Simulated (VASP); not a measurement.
## InGaSbAs: geometry relaxation (part 6 of 8)

Continued. System: InGaSbAs (interface cell, 16 atoms in the cell). Method: Kohn-Sham DFT of a periodic cell, LDA, VASP PAW LDA potentials, recommended, no spin polarisation (VASP 6.6.1); cutoff 220 eV, 3×2×1 k-mesh, Gaussian smearing of 0.05 eV. 

Geometry of the input (Å; fractional positions):
```
4.3290  0.0000  0.0000
0.0000  6.1222  0.0000
-0.0000  0.0000  17.3162
Ga 0.0000  0.0000  0.0000
Ga 0.5000  0.5000  0.1257
Ga -0.0000  0.0000  0.2514
Ga 0.5000  0.5000  0.3770
Sb -0.0000  0.2500  0.1257
Sb 0.5000  0.7500  0.0000
Sb -0.0000  0.2500  0.3770
Sb 0.5000  0.7500  0.2514
In -0.0000  0.0000  0.5027
In 0.5000  0.5000  0.6270
In -0.0000  0.0000  0.7514
In 0.5000  0.5000  0.8757
As -0.0000  0.2500  0.6270
As 0.5000  0.7500  0.5027
As -0.0000  0.2500  0.8757
As 0.5000  0.7500  0.7514
```

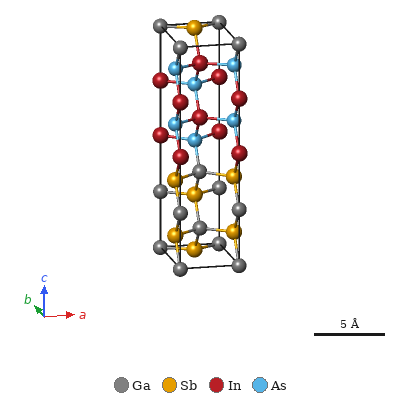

Fig. 1: The geometry at step 5, counting from 0 (ball-and-stick view of the cell of the calculation, seen slightly off an axis).

## Parts of OUTCAR, continued
```
     59       1.6906      2.00000
     60       1.6919      2.00000
     61       1.7160      2.00000
     62       1.7169      2.00000
     63       2.4797      2.00000
     64       2.4804      2.00000
     65       3.2548      2.00000
     66       3.2578      2.00000
     67       3.4109      2.00000
     68       3.4146      2.00000
     69       3.4576      2.00000
     70       3.4601      2.00000
     71       3.9959      2.00000
     72       3.9972      2.00000
     73       6.3734      0.00000
     74       6.3745      0.00000
     75       7.0880      0.00000
     76       7.0887      0.00000
     77       7.1015      0.00000
     78       7.1020      0.00000
     79       7.7074      0.00000
     80       7.7086      0.00000
     81       8.6088      0.00000
     82       8.6093      0.00000
     83       8.7692      0.00000
     84       8.7695      0.00000
 [bands above 84 left out]

------------------------ aborting loop because EDIFF is reached ----------------------------------------

  FORCE on cell =-STRESS in cart. coord.  units (eV):
  Direction    XX          YY          ZZ          XY          YZ          ZX
  --------------------------------------------------------------------------------------
  -------------------------------------------------------------------------------------
  Total      -11.3739908    -15.3275908      0.1212953      0.0000000      0.0055142      0.0000000
  in kB      -41.8752830    -56.4311343      0.4465692      0.0000000      0.0203013      0.0000000
  external PRESSURE =     -32.6199494 kB  Pullay stress =       0.0000000 kB

 VOLUME and BASIS-vectors are now :
 -----------------------------------------------------------------------------
  energy-cutoff  :      220.00
  volume of cell :      435.18
      direct lattice vectors                 reciprocal lattice vectors
     4.329025080  0.000000000  0.000000000     0.230998893  0.000000000  0.000000000
     0.000000000  6.122165980  0.000000000     0.000000000  0.163340883  0.000000000
     0.000000000  0.000000000 16.419899595     0.000000000  0.000000000  0.060901712

 POSITION                                       TOTAL-FORCE (eV/Angst)
 -----------------------------------------------------------------------------------
      0.00000      0.08008     16.38744         0.000000     -0.002236      0.002859
      2.16451      3.14507      2.10379         0.000000     -0.001290     -0.011683
      0.00000      0.08306      4.10301         0.000000      0.000200      0.005220
      2.16451      3.13963      6.23641         0.000000     -0.000372     -0.007563
      0.00000      1.66899      2.03905         0.000000      0.010991     -0.004884
      2.16451      4.73172      0.03682         0.000000      0.006935     -0.006692
      0.00000      1.67179      6.16692         0.000000      0.001848      0.005715
      2.16451      4.73038      4.16781         0.000000      0.010155     -0.004866
      0.00000      5.98544      8.27101         0.000000      0.001189     -0.009415
      2.16451      2.90705     10.25688         0.000000     -0.011478      0.005237
      0.00000      5.96877     12.35985         0.000000     -0.011265      0.002862
      2.16451      2.92619     14.34860         0.000000     -0.003065      0.009929
      0.00000      1.45276     10.32086         0.000000      0.000427     -0.005048
      2.16451      4.51754      8.21922         0.000000     -0.003091     -0.004876
      0.00000      1.45545     14.40069         0.000000     -0.000878      0.009110
      2.16451      4.51341     12.29587         0.000000      0.001928      0.014094
 -----------------------------------------------------------------------------------
    total drift:                                0.000000      0.004924     -0.003979

  FREE ENERGIE OF THE ION-ELECTRON SYSTEM (eV)
  ---------------------------------------------------
  free  energy   TOTEN  =       -69.7328118709 eV

  energy  without entropy=      -69.7327987460  energy(sigma->0) =      -69.73280531

 reached required accuracy - stopping structural energy minimisation
```

## CONTCAR
```
InGaSbAs
   1.00000000000000
     4.3290250800000001    0.0000000000000000    0.0000000000000000
     0.0000000000000000    6.1221659800000001    0.0000000000000000
     0.0000000000000000    0.0000000000000000   16.4198995951021480
  Ga              Sb              In              As
     4     4     4     4
Direct
     0.0000000000000000    0.0130801019890533    0.9980229985212843
     0.5000000000000000    0.5137189426680109    0.1281247139355100
     0.0000000000000000    0.0135662813379385    0.2498804340635873
     0.5000000000000000    0.5128301494607828    0.3798078850275816
     0.0000000000000000    0.2726135290155693    0.1241813706563509
     0.5000000000000000    0.7728831674159470    0.0022425641481482
     0.0000000000000000    0.2730713510678766    0.3755762912193721
     0.5000000000000000    0.7726646028862277    0.2538270381091636
     0.0000000000000000    0.9776675209003356    0.5037184770486065
     0.5000000000000000    0.4748407403611699    0.6246614684830248
     0.0000000000000000    0.9749447988303961    0.7527359279016941
     0.5000000000000000    0.4779656469895578    0.8738543113566432
     0.0000000000000000    0.2372957146713492    0.6285581865531257
     0.5000000000000000    0.7378986891958125    0.5005647063510196
     0.0000000000000000    0.2377351002273742    0.8770265145679430
     0.5000000000000000    0.7372236629825982    0.7488392612569442

  0.00000000E+00  0.00000000E+00  0.00000000E+00
  0.00000000E+00  0.00000000E+00  0.00000000E+00
  0.00000000E+00  0.00000000E+00  0.00000000E+00
  0.00000000E+00  0.00000000E+00  0.00000000E+00
  0.00000000E+00  0.00000000E+00  0.00000000E+00
  0.00000000E+00  0.00000000E+00  0.00000000E+00
  0.00000000E+00  0.00000000E+00  0.00000000E+00
  0.00000000E+00  0.00000000E+00  0.00000000E+00
  0.00000000E+00  0.00000000E+00  0.00000000E+00
  0.00000000E+00  0.00000000E+00  0.00000000E+00
  0.00000000E+00  0.00000000E+00  0.00000000E+00
  0.00000000E+00  0.00000000E+00  0.00000000E+00
  0.00000000E+00  0.00000000E+00  0.00000000E+00
  0.00000000E+00  0.00000000E+00  0.00000000E+00
  0.00000000E+00  0.00000000E+00  0.00000000E+00
  0.00000000E+00  0.00000000E+00  0.00000000E+00
```

## Trajectory as extended XYZ (Å, eV, eV/Å), 29 of the 31 frames kept, from step=0 to step=30
```
16
Lattice="4.3290 0.0000 0.0000 0.0000 6.1222 0.0000 0.0000 0.0000 17.3162" Properties=species:S:1:pos:R:3:forces:R:3 step=0 energy=-68.77581
Ga    0.0000    0.0000    0.0000    0.0000   0.5227  -0.5742
Ga    2.1645    3.0611    2.1762    0.0000   0.1052   0.0160
Ga    0.0000    0.0000    4.3525    0.0000   0.1070  -0.0196
Ga    2.1645    3.0611    6.5287    0.0000   0.5286   0.6078
Sb    0.0000    1.5305    2.1762    0.0000  -0.0772  -0.0165
Sb    2.1645    4.5916    0.0000    0.0000   0.6927   1.0338
Sb    0.0000    1.5305    6.5287    0.0000   0.6042  -0.8880
Sb    2.1645    4.5916    4.3525    0.0000  -0.0717   0.0266
In    0.0000    0.0000    8.7049    0.0000  -0.6502   0.8579
In    2.1645    3.0611   10.8577    0.0000  -0.0403  -0.0093
In    0.0000    0.0000   13.0106    0.0000  -0.0417   0.0026
In    2.1645    3.0611   15.1634    0.0000  -0.7325  -0.9847
As    0.0000    1.5305   10.8577    0.0000   0.0115   0.0205
As    2.1645    4.5916    8.7049    0.0000  -0.4874  -0.6707
As    0.0000    1.5305   15.1634    0.0000  -0.4777   0.6214
As    2.1645    4.5916   13.0106    0.0000   0.0068  -0.0235
16
Lattice="4.3290 0.0000 0.0000 0.0000 6.1222 0.0000 0.0000 0.0000 16.2227" Properties=species:S:1:pos:R:3:forces:R:3 step=1 energy=-69.35977
Ga    0.0000    0.0252   16.1967    0.0000  -0.1748  -0.4155
Ga    2.1645    3.0662    2.0395    0.0000  -0.7485   0.1409
Ga    0.0000    0.0052    4.0767    0.0000  -0.7388  -0.1102
Ga    2.1645    3.0866    6.1439    0.0000  -0.1512   0.4695
Sb    0.0000    1.5268    2.0380    0.0000   0.7124  -0.1176
Sb    2.1645    4.6250    0.0467    0.0000   1.0442   0.1932
Sb    0.0000    1.5597    6.0762    0.0000   1.0368  -0.1852
Sb    2.1645    4.5882    4.0788    0.0000   0.7027   0.1356
In    0.0000    6.0908    8.1940    0.0000  -1.0193   0.1904
In    2.1645    3.0591   10.1716    0.0000  -0.6705  -0.1127
In    0.0000    6.1202   12.1890    0.0000  -0.6776   0.0821
In    2.1645    3.0257   14.1613    0.0000  -1.0230  -0.1950
As    0.0000    1.5311   10.1730    0.0000   0.7266   0.1404
As    2.1645    4.5681    8.1249    0.0000   0.1092  -0.4974
As    0.0000    1.5075   14.2339    0.0000   0.1360   0.4359
As    2.1645    4.5920   12.1879    0.0000   0.7357  -0.1543
16
Lattice="4.3290 0.0000 0.0000 0.0000 6.1222 0.0000 0.0000 0.0000 16.4859" Properties=species:S:1:pos:R:3:forces:R:3 step=2 energy=-69.43034
Ga    0.0000    0.0191   16.4663    0.0000   0.0347  -0.4818
Ga    2.1645    3.0649    2.0724    0.0000  -0.4992   0.1027
Ga    0.0000    0.0039    4.1431    0.0000  -0.4924  -0.0877
Ga    2.1645    3.0804    6.2364    0.0000   0.0535   0.5371
Sb    0.0000    1.5277    2.0713    0.0000   0.4924  -0.0879
Sb    2.1645    4.6170    0.0353    0.0000   0.9427   0.4321
Sb    0.0000    1.5527    6.1853    0.0000   0.9162  -0.3893
Sb    2.1645    4.5890    4.1447    0.0000   0.4870   0.1038
In    0.0000    6.0983    8.3168    0.0000  -0.9199   0.3800
In    2.1645    3.0596   10.3368    0.0000  -0.4997  -0.0800
In    0.0000    6.1206   12.3868    0.0000  -0.5047   0.0600
In    2.1645    3.0343   14.4027    0.0000  -0.9406  -0.4174
As    0.0000    1.5310   10.3378    0.0000   0.5227   0.1079
As    2.1645    4.5738    8.2646    0.0000  -0.0706  -0.5728
As    0.0000    1.5130   14.4575    0.0000  -0.0493   0.5129
As    2.1645    4.5919   12.3859    0.0000   0.5272  -0.1196
16
Lattice="4.3290 0.0000 0.0000 0.0000 6.1222 0.0000 0.0000 0.0000 16.4442" Properties=species:S:1:pos:R:3:forces:R:3 step=3 energy=-69.65821
Ga    0.0000    0.0262   16.3966    0.0000   0.0413  -0.0420
Ga    2.1645    3.0431    2.0721    0.0000  -0.1910   0.1278
Ga    0.0000    6.1046    4.1284    0.0000  -0.1868  -0.1072
Ga    2.1645    3.0884    6.2516    0.0000   0.0493   0.0787
Sb    0.0000    1.5495    2.0619    0.0000   0.2168  -0.1097
Sb    2.1645    4.6675    0.0658    0.0000   0.2618  -0.1696
Sb    0.0000    1.6011    6.1426    0.0000   0.2870   0.1555
Sb    2.1645    4.6106    4.1392    0.0000   0.2070   0.1286
In    0.0000    6.0493    8.3221    0.0000  -0.2440  -0.1274
In    2.1645    3.0362   10.3069    0.0000  -0.1473  -0.1258
In    0.0000    6.0970   12.3583    0.0000  -0.1548   0.1040
In    2.1645    2.9834   14.3369    0.0000  -0.2133   0.1382
As    0.0000    1.5551   10.3168    0.0000   0.1384   0.1130
As    2.1645    4.5654    8.2105    0.0000  -0.1083  -0.0530
As    0.0000    1.5058   14.4510    0.0000  -0.0997   0.0187
As    2.1645    4.6162   12.3489    0.0000   0.1436  -0.1298
16
Lattice="4.3290 0.0000 0.0000 0.0000 6.1222 0.0000 0.0000 0.0000 16.4344" Properties=species:S:1:pos:R:3:forces:R:3 step=4 energy=-69.66743
Ga    0.0000    0.0279   16.3801    0.0000   0.0401   0.0698
Ga    2.1645    3.0379    2.0720    0.0000  -0.1033   0.1321
Ga    0.0000    6.0995    4.1249    0.0000  -0.0998  -0.1106
Ga    2.1645    3.0903    6.2552    0.0000   0.0437  -0.0395
Sb    0.0000    1.5547    2.0596    0.0000   0.1400  -0.1142
Sb    2.1645    4.6795    0.0730    0.0000   0.1129  -0.2766
Sb    0.0000    1.6126    6.1325    0.0000   0.1468   0.2540
Sb    2.1645    4.6157    4.1379    0.0000   0.1291   0.1339
In    0.0000    6.0377    8.3234    0.0000  -0.0938  -0.2205
In    2.1645    3.0307   10.2998    0.0000  -0.0609  -0.1353
In    0.0000    6.0914   12.3515    0.0000  -0.0690   0.1142
In    2.1645    2.9713   14.3213    0.0000  -0.0569   0.2366
As    0.0000    1.5608   10.3119    0.0000   0.0413   0.1136
As    2.1645    4.5634    8.1977    0.0000  -0.1103   0.0768
As    0.0000    1.5041   14.4494    0.0000  -0.1064  -0.1031
As    2.1645    4.6219   12.3401    0.0000   0.0466  -0.1312
16
Lattice="4.3290 0.0000 0.0000 0.0000 6.1222 0.0000 0.0000 0.0000 16.4548" Properties=species:S:1:pos:R:3:forces:R:3 step=5 energy=-69.68410
Ga    0.0000    0.0300   16.4033    0.0000   0.0630   0.0155
Ga    2.1645    3.0325    2.0810    0.0000   0.0692   0.0534
Ga    0.0000    6.0943    4.1246    0.0000   0.0670  -0.0382
Ga    2.1645    3.0926    6.2617    0.0000   0.0604   0.0020
Sb    0.0000    1.5619    2.0566    0.0000   0.0512  -0.0416
Sb    2.1645    4.6860    0.0604    0.0000   0.0334  -0.0819
Sb    0.0000    1.6206    6.1518    0.0000   0.0543   0.0786
Sb    2.1645    4.6224    4.1496    0.0000   0.0477   0.0589
In    0.0000    6.0322    8.3237    0.0000  -0.0382  -0.0748
In    2.1645    3.0273   10.3060    0.0000  -0.0537  -0.0569
In    0.0000    6.0876   12.3724    0.0000  -0.0590   0.0412
In    2.1645    2.9676   14.3499    0.0000  -0.0193   0.0777
As    0.0000    1.5633   10.3303    0.0000  -0.0640   0.0369
As    2.1645    4.5580    8.2109    0.0000  -0.0743   0.0155
As    0.0000    1.4988   14.4630    0.0000  -0.0747  -0.0304
As    2.1645    4.6246   12.3490    0.0000  -0.0629  -0.0557
16
Lattice="4.3290 0.0000 0.0000 0.0000 6.1222 0.0000 0.0000 0.0000 16.4607" Properties=species:S:1:pos:R:3:forces:R:3 step=6 energy=-69.68541
Ga    0.0000    0.0306   16.4100    0.0000   0.0678  -0.0008
Ga    2.1645    3.0310    2.0836    0.0000   0.1187   0.0304
Ga    0.0000    6.0928    4.1245    0.0000   0.1150  -0.0170
Ga    2.1645    3.0932    6.2635    0.0000   0.0634   0.0142
Sb    0.0000    1.5639    2.0557    0.0000   0.0250  -0.0210
Sb    2.1645    4.6878    0.0568    0.0000   0.0117  -0.0276
Sb    0.0000    1.6229    6.1573    0.0000   0.0285   0.0299
Sb    2.1645    4.6243    4.1530    0.0000   0.0235   0.0376
In    0.0000    6.0306    8.3237    0.0000  -0.0219  -0.0305
In    2.1645    3.0263   10.3078    0.0000  -0.0509  -0.0319
In    0.0000    6.0865   12.3784    0.0000  -0.0552   0.0178
In    2.1645    2.9665   14.3582    0.0000  -0.0088   0.0291
As    0.0000    1.5640   10.3356    0.0000  -0.0933   0.0164
As    2.1645    4.5564    8.2147    0.0000  -0.0643  -0.0020
As    0.0000    1.4973   14.4669    0.0000  -0.0658  -0.0096
As    2.1645    4.6254   12.3516    0.0000  -0.0933  -0.0352
16
Lattice="4.3290 0.0000 0.0000 0.0000 6.1222 0.0000 0.0000 0.0000 16.4067" Properties=species:S:1:pos:R:3:forces:R:3 step=8 energy=-69.69001
Ga    0.0000    0.0352   16.3571    0.0000   0.0073  -0.0136
Ga    2.1645    3.0355    2.0810    0.0000   0.1124  -0.0068
Ga    0.0000    6.0972    4.1079    0.0000   0.1080   0.0206
Ga    2.1645    3.0977    6.2434    0.0000   0.0028   0.0178
Sb    0.0000    1.5681    2.0457    0.0000   0.0623   0.0103
Sb    2.1645    4.6911    0.0502    0.0000   0.0383   0.0534
Sb    0.0000    1.6277    6.1433    0.0000   0.0394  -0.0413
Sb    2.1645    4.6282    4.1440    0.0000   0.0641   0.0036
In    0.0000    6.0271    8.2909    0.0000  -0.0491   0.0264
In    2.1645    3.0221   10.2697    0.0000  -0.1074   0.0018
In    0.0000    6.0819   12.3410    0.0000  -0.1070  -0.0159
In    2.1645    2.9644   14.3168    0.0000  -0.0499  -0.0365
As    0.0000    1.5597   10.3048    0.0000  -0.0784  -0.0210
As    2.1645    4.5506    8.1887    0.0000   0.0201  -0.0142
As    0.0000    1.4915   14.4173    0.0000   0.0170   0.0103
As    2.1645    4.6213   12.3066    0.0000  -0.0800   0.0052
16
Lattice="4.3290 0.0000 0.0000 0.0000 6.1222 0.0000 0.0000 0.0000 16.4033" Properties=species:S:1:pos:R:3:forces:R:3 step=9 energy=-69.69000
Ga    0.0000    0.0355   16.3538    0.0000   0.0024  -0.0143
Ga    2.1645    3.0358    2.0808    0.0000   0.1099  -0.0096
Ga    0.0000    6.0975    4.1070    0.0000   0.1056   0.0234
Ga    2.1645    3.0980    6.2421    0.0000  -0.0020   0.0175
Sb    0.0000    1.5683    2.0451    0.0000   0.0655   0.0117
Sb    2.1645    4.6913    0.0499    0.0000   0.0407   0.0571
Sb    0.0000    1.6280    6.1423    0.0000   0.0410  -0.0445
Sb    2.1645    4.6284    4.1434    0.0000   0.0674   0.0021
In    0.0000    6.0269    8.2889    0.0000  -0.0504   0.0302
In    2.1645    3.0218   10.2674    0.0000  -0.1100   0.0044
In    0.0000    6.0817   12.3386    0.0000  -0.1093  -0.0181
In    2.1645    2.9643   14.3141    0.0000  -0.0521  -0.0408
As    0.0000    1.5595   10.3028    0.0000  -0.0770  -0.0226
As    2.1645    4.5503    8.1871    0.0000   0.0250  -0.0145
As    0.0000    1.4912   14.4143    0.0000   0.0218   0.0110
As    2.1645    4.6210   12.3038    0.0000  -0.0787   0.0070
16
Lattice="4.3290 0.0000 0.0000 0.0000 6.1222 0.0000 0.0000 0.0000 16.4036" Properties=species:S:1:pos:R:3:forces:R:3 step=10 energy=-69.69576
Ga    0.0000    0.0387   16.3538    0.0000  -0.0042   0.0016
Ga    2.1645    3.0451    2.0829    0.0000   0.0850  -0.0118
Ga    0.0000    6.1064    4.1064    0.0000   0.0835   0.0252
Ga    2.1645    3.1009    6.2435    0.0000  -0.0084  -0.0030
Sb    0.0000    1.5740    2.0438    0.0000   0.0806   0.0095
Sb    2.1645    4.6951    0.0492    0.0000   0.0290   0.0423
Sb    0.0000    1.6328    6.1436    0.0000   0.0214  -0.0302
Sb    2.1645    4.6341    4.1464    0.0000   0.0837   0.0010
In    0.0000    6.0224    8.2875    0.0000  -0.0283   0.0191
In    2.1645    3.0136   10.2653    0.0000  -0.0988   0.0022
In    0.0000    6.0732   12.3397    0.0000  -0.0922  -0.0134
In    2.1645    2.9605   14.3156    0.0000  -0.0344  -0.0321
As    0.0000    1.5523   10.3036    0.0000  -0.0812  -0.0234
As    2.1645    4.5479    8.1869    0.0000   0.0266   0.0120
As    0.0000    1.4886   14.4139    0.0000   0.0212  -0.0118
As    2.1645    4.6138   12.3017    0.0000  -0.0835   0.0126
16
Lattice="4.3290 0.0000 0.0000 0.0000 6.1222 0.0000 0.0000 0.0000 16.4045" Properties=species:S:1:pos:R:3:forces:R:3 step=11 energy=-69.70802
Ga    0.0000    0.0485   16.3539    0.0000  -0.0278   0.0505
Ga    2.1645    3.0728    2.0891    0.0000   0.0021  -0.0241
Ga    0.0000    0.0109    4.1049    0.0000   0.0098   0.0354
Ga    2.1645    3.1096    6.2476    0.0000  -0.0322  -0.0676
Sb    0.0000    1.5912    2.0398    0.0000   0.1270   0.0035
Sb    2.1645    4.7067    0.0472    0.0000  -0.0053  -0.0005
Sb    0.0000    1.6473    6.1476    0.0000  -0.0368   0.0119
Sb    2.1645    4.6510    4.1553    0.0000   0.1332  -0.0021
In    0.0000    6.0087    8.2830    0.0000   0.0405  -0.0088
In    2.1645    2.9888   10.2588    0.0000  -0.0646  -0.0044
In    0.0000    6.0477   12.3429    0.0000  -0.0409  -0.0025
In    2.1645    2.9491   14.3199    0.0000   0.0210  -0.0111
As    0.0000    1.5310   10.3060    0.0000  -0.0898  -0.0260
As    2.1645    4.5407    8.1865    0.0000   0.0355   0.0950
As    0.0000    1.4809   14.4128    0.0000   0.0227  -0.0803
As    2.1645    4.5924   12.2953    0.0000  -0.0943   0.0310
```

(Continued in part 7 of 8.)

Timing: the LDA cell relaxation behind this (16 atoms in its input) took 4.7 min of wall time on 8 MPI ranks of Intel Xeon Platinum 8488C (Sapphire Rapids). The command was `mpirun -np 8 vasp_std > vasp.out`. The host was shared with other jobs.

Checking the settings:

A setting needs another look in the VASP run above. ENCUT = 220 eV lies below the default cutoff (ENMAX) of the Ga_d potential. An incomplete basis shows most in the stress, where it acts as a false pressure (Pulay stress), and so also in a relaxed cell. The usual choice for stresses is about 1.3 times the largest ENMAX.

So the calculation was run again with this line in the INCAR, and nothing else changed:

```
ENCUT = 380
```

|  | first run | second run |
| --- | --- | --- |
| relaxed volume per atom (Å³) | 27.20 | 28.38 |
| relaxed length of the third cell vector (Å) | 16.420 | 17.135 |
| gap on the k mesh (eV) | 0.26 | 0.12 |

With the change the relaxed volume per atom grows by 1.18 Å³ (4.3 %) and the gap falls by 0.14 eV. As far as this setting goes, the second run's values are the better ones. The other settings and the input cell are as before, and weren't tested. Both runs hold part of the cell fixed (LATTICE_CONSTRAINTS).

Both runs used VASP 6.6.1, the later one in a build with local bug fixes that don't change this comparison. The second took 56 min on one core of an Intel Xeon Platinum 8259CL, on a shared host.
